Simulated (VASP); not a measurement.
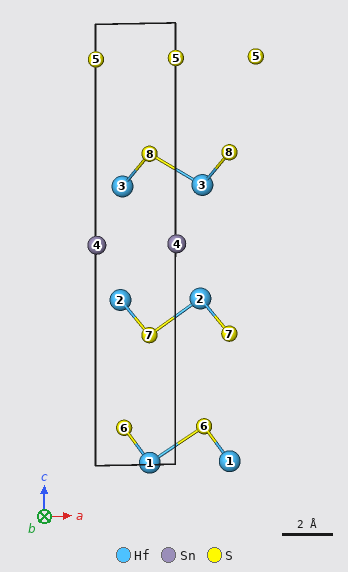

This is the input geometry for a relaxation of a crystal of Hf3SnS4 (a generated structure, set up in P1). The picture is a ball-and-stick view of the cell of the calculation, repeated 2 × 1 × 1 with one cell outlined, seen along the b axis.

The run lets cell and atoms move.

Computed with VASP 6.6.1, Kohn-Sham DFT of a periodic cell, PBE, VASP PAW PBE potentials, recommended.

Input
```
SYSTEM = Hf3SnS4
PREC = Normal
ENCUT = 520
EDIFF = 1E-5
ISMEAR = 0
SIGMA = 0.15
LREAL = Auto
LASPH = .TRUE.
NELM = 80
ALGO = Fast
ISIF = 3
LWAVE = .FALSE.
LCHARG = .FALSE.
GGA = PE
IBRION = 2
NSW = 110
EDIFFG = -0.03
ISYM = 0
KPAR = 4
```

Command:
```bash
cat potpaw_PBE.64/Hf_pv/POTCAR potpaw_PBE.64/Sn_d/POTCAR potpaw_PBE.64/S/POTCAR > POTCAR
mpirun -np 4 vasp_std > vasp.out
```

The structure:
```
Hf Sn S
1.0
     3.72213    0.03217    0.04083
    -1.83320    3.10045   -0.02156
     0.19779   -0.00639   17.78009
Hf Sn S
3 1 4
Direct
  0.67866 0.32707 0.00451
  0.31234 0.65674 0.37444
  0.33728 0.65352 0.63156
  0.01648 0.00429 0.49944
  0.00532 0.01830 0.92049
  0.35828 0.68153 0.08473
  0.67452 0.34921 0.29359
  0.67565 0.34470 0.70455
```

Question: Where does the relaxation end?

Answer: The largest move relative to the cell is that of Hf3, 0.096 Å along [1 3 −1]. By element the largest moves are Hf 0.096 Å, S 0.057 Å, Sn 0.043 Å. Cell: a 3.722 → 3.616 Å (−2.9 %), b 3.602 → 3.619 Å (+0.5 %), c 17.781 → 17.421 Å (−2.0 %), α 90.7° → 89.7°, β 88.7° → 90.3°, γ 120.1° → 120.0°. Volume −4.2 %. Near-neighbour distances that change, for instance: Hf3–Sn4 3.202 → 3.027 Å, Hf2–Sn4 3.206 → 3.039 Å, Hf3–Sn4 (another image) 3.180 → 3.031 Å, Hf1–S5 2.661 → 2.547 Å. Among the angles between lasting bonds that change: Hf3–S8–Hf3 98.1° → 92.5°, S8–Hf3–S8 98.1° → 92.5°, S7–Hf2–S7 88.9° → 92.8°. The space group stays P1 (No. 1). Over 15 geometry steps the energy falls by 0.254 eV per cell of the calculation. Largest force component: 0.98 eV/Å at the start, 0.022 eV/Å at the end. The pressure goes from −2.49 to 0.03 GPa.

The end point in the same view:

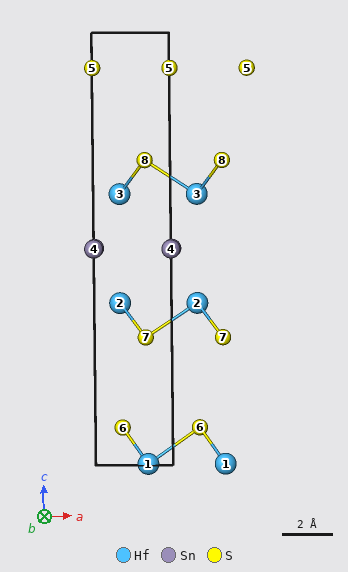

Limits of the set-up: layers or molecules are held without a dispersion correction, so any spacing between them is unreliable.

Run time: the PBE cell relaxation behind this (8 atoms in its input) took 11 min (wall time) on 4 MPI ranks of Intel Xeon Platinum 8488C (Sapphire Rapids). The host was shared, so the time is rough.

A second look at the settings:

The output of the VASP run above holds a warning:

```
You have a (more or less) 'small supercell' and for smaller cells
it is recommended to use the reciprocal-space projection scheme!
The real-space optimization is not efficient for small cells and it
is also less accurate ...
Therefore, set LREAL=.FALSE. in the INCAR file.
```

LREAL = Auto evaluates the projectors on a real-space grid. That approximation is meant to save time in large cells, and LREAL = .FALSE. avoids its error.

The run was repeated with this line in the INCAR, and nothing else changed:

```
LREAL = .FALSE.
```

The warning no longer appears.

|  | first run | second run |
| --- | --- | --- |
| relaxed length of the first cell vector (Å) | 3.616 | 3.619 |
| relaxed length of the second cell vector (Å) | 3.619 | 3.619 |
| relaxed length of the third cell vector (Å) | 17.421 | 17.419 |

Here the values hardly move, which could only be known by checking.

Both runs used VASP 6.6.1, the later one in a build with local bug fixes. The second took 21 min on one core of an Intel Xeon 6975P-C, on a shared host.
